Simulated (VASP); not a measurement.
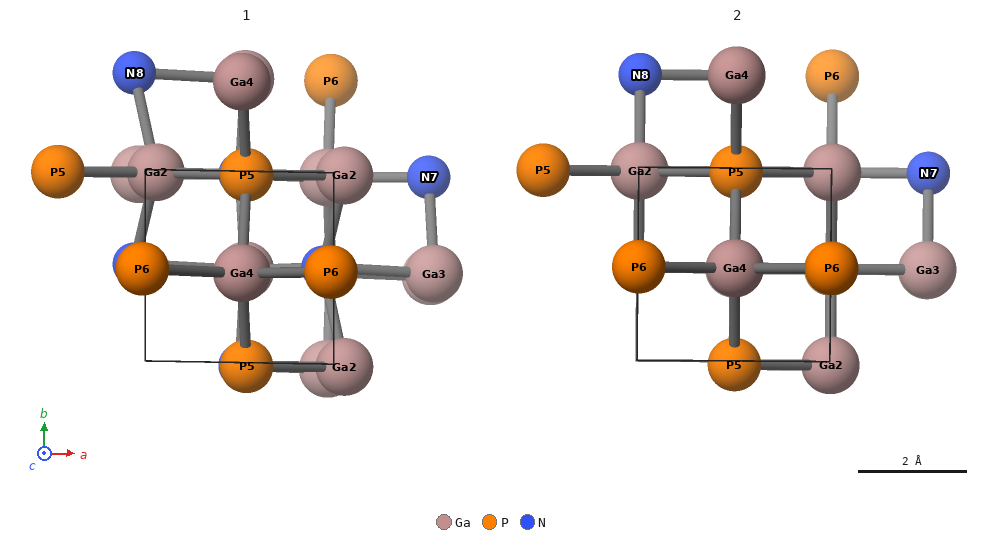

Two geometries of a crystal of Ga2PN (a generated structure, set up in P1), drawn at one scale. One is the start of a relaxation, the other its converged end. Style: ball-and-stick. Shown: the cell of the calculation, reduced to other axes, along the c axis. Lengths and directions refer to the drawn axes.

Theory: Kohn-Sham DFT of a periodic cell, PBE, VASP PAW PBE potentials, recommended (VASP 6.6.1). (plane-wave cutoff 520 eV; k-point mesh 6 × 6 × 3; occupations gaussian; smearing width 0.15 eV; no spin polarisation)

> Which one is relaxed?

Structure 2 is the relaxed one. The run lets cell and atoms move. The largest move relative to the cell is that of an N atom, 0.25 Å in a general direction near [3 −1 0]. Largest moves by element: N 0.25 Å, Ga 0.19 Å, P 0.17 Å. The drawn cell changes as follows: a 3.509 → 3.587 Å (+2.2 %), b 3.560 → 3.586 Å (+0.7 %), c 9.965 → 9.865 Å (−1.0 %), α 90.2° → 90.0°, β 90.2° → 90.0°, γ 91.0° → 90.0°; the volume changes by +1.9 %. Among the contacts that change: Ga–N 1.749 → 2.042 Å, Ga–P 2.570 → 2.308 Å, Ga–N 2.298 → 2.042 Å, Ga–N 1.848 → 2.071 Å. Bond angles that change, for instance: Ga–N–Ga 119.2° → 103.9°, Ga–N–Ga 91.1° → 103.9°, P–Ga–P 89.3° → 101.9°. Within 0.06 Å the space group is P1 at the start and P-4m2 at the end; at a tighter tolerance it can be lower. The energy falls by 208 meV per atom in 33 geometry steps. Largest force component: 4.6 eV/Å at the start, 0.013 eV/Å at the end. The pressure goes from 6.37 to −0.04 GPa.

Timing: the PBE cell relaxation behind this (8 atoms in its input) took 12 min (wall time) on 4 MPI ranks of Intel Xeon Platinum 8259CL (Skylake/Cascade Lake). The command was `mpirun -np 4 vasp_std > vasp.out`. The host was shared with other jobs.

A closer look at the VASP input:

There is a warning in the output of the VASP run above:

```
You have a (more or less) 'small supercell' and for smaller cells
it is recommended to use the reciprocal-space projection scheme!
The real-space optimization is not efficient for small cells and it
is also less accurate ...
Therefore, set LREAL=.FALSE. in the INCAR file.
```

LREAL = Auto evaluates the projectors on a real-space grid. That approximation is meant to save time in large cells, and LREAL = .FALSE. avoids its error.

So the calculation was run again with this line in the INCAR, all else as before:

```
LREAL = .FALSE.
```

The warning no longer appears.

|  | first run | second run |
| --- | --- | --- |
| relaxed length of the first cell vector (Å) | 3.586 | 3.586 |
| relaxed length of the second cell vector (Å) | 3.587 | 3.586 |
| relaxed length of the third cell vector (Å) | 9.865 | 9.866 |

Here the values hardly move, which could only be known by checking. The table's cell vectors are those of the input file, which needn't be the axes named or drawn above.

Both runs used VASP 6.6.1, the later one in a build with local bug fixes. The second took 14 min on one core of an Intel Xeon 6975P-C, on a shared host.
